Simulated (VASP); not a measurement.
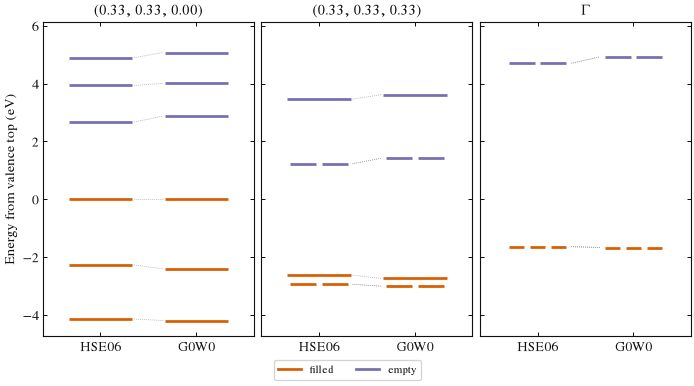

Levels at (0.33, 0.33, 0.00), (0.33, 0.33, 0.33) and Γ in HSE06 and in G0W0, each set counted from its own valence top.

System: CsCl-type PbTe, space group Pm-3m, 2 atoms in the cell; cubic a = 4.002 Å. Starting point: HSE06, VASP PAW PBE potentials, release 64 (Pb_d_GW, Te_GW), no spin polarisation, no spin-orbit coupling, 3×3×3 k mesh, 450 eV cutoff, Gaussian smearing of 0.01 eV (VASP 6.6.1). Many-body step: G0W0 with cutoff of the response function 200 eV, frequency points 64, empty bands 411 and GW iterations 1.

### By how much does the gap open?

Over the k points that were corrected, the smallest gap goes from 1.23 eV in HSE06 ((0.33, 0.33, 0.00) to (0.33, 0.33, 0.33)) to 1.42 eV in G0W0 ((0.33, 0.33, 0.00) to (0.33, 0.33, 0.33)), a change of +0.19 eV (+16 %).

### What are the quasiparticle weights at the band edges?

The quasiparticle weight (renormalisation factor) lies between 0.80 and 0.82 for the top filled and first empty levels.

### Is the correction a rigid shift of the empty levels?

Counted from the valence top, the lowest empty level moves by +0.20 eV at (0.33, 0.33, 0.00), +0.19 eV at (0.33, 0.33, 0.33) and +0.22 eV at Γ; over the 4 points that were corrected the shifts run from +0.19 to +0.22 eV: a spread of 0.03 eV on a mean of 0.20 eV, so one scissor shift describes this level well. The top filled level also moves against the valence top, by −0.11 eV at (0.33, 0.33, 0.33).

| k point | HSE06 direct gap (eV) | G0W0 direct gap (eV) |
| --- | --- | --- |
| (0.33, 0.33, 0.00) | 2.67 | 2.87 |
| (0.33, 0.33, 0.33) | 3.85 | 4.16 |
| Γ | 6.34 | 6.59 |

The k mesh is coarse (spacing up to 0.52 Å⁻¹), so the values aren't converged, least of all with exact exchange. Bands, screening cutoff and mesh are small and nothing is extrapolated, so the quasiparticle values aren't converged. The PAW data sets were made with another functional. An odd mesh through Γ misses points on the zone boundary, where band edges often lie. Spin-orbit coupling is left out, which matters for Pb and Te. The usual form of PbTe is rocksalt.

Run time: the VASP run behind this (2 atoms in its input) took 14 min of wall time on one MPI rank of Intel Xeon Platinum 8259CL (Skylake/Cascade Lake). Launch command: `mpirun -np 1 vasp_std > vasp.out`. The host was shared with other jobs.

Checking the settings:

There is a warning in the output of the VASP run above:

```
Automatic setting of frequency mesh for GW failed. Frequency mesh
properly not suitable for determining QP energies. Consider
increasing number of kpoints.
```

The frequency grid, with NOMEGA = 64 and OMEGAMAX left to VASP, is too coarse for a Kohn–Sham gap of 1.23 eV. The warning speaks of k-points, but it appears when OMEGAMAX/NOMEGA is more than about half the Kohn–Sham gap, and a denser frequency grid ends it on the same k mesh.

The run was repeated with these lines in the INCAR, and nothing else changed:

```
NOMEGA = 96
OMEGAMAX = 30
```

The warning no longer appears. A third run, with NOMEGA = 192, tests whether that is enough.

|  | first run | second run | third run |
| --- | --- | --- | --- |
| quasiparticle gap (eV) | 1.42 | 0.99 | 0.98 |
| least direct quasiparticle gap (eV) | 2.87 | 2.41 | 2.39 |

The coarse grid made the gap 0.43 eV wider than the second run's. Refining further moves it by only 0.01 eV, so about 0.98 eV is the value to keep from these settings. The k mesh, the bands and the response cutoff are unchanged, so this says nothing about their convergence.

All runs used VASP 6.6.1, the later ones in a build with local bug fixes that don't change this comparison. The second took 8.5 min on one core of an Intel Xeon 6975P-C, on a shared host.
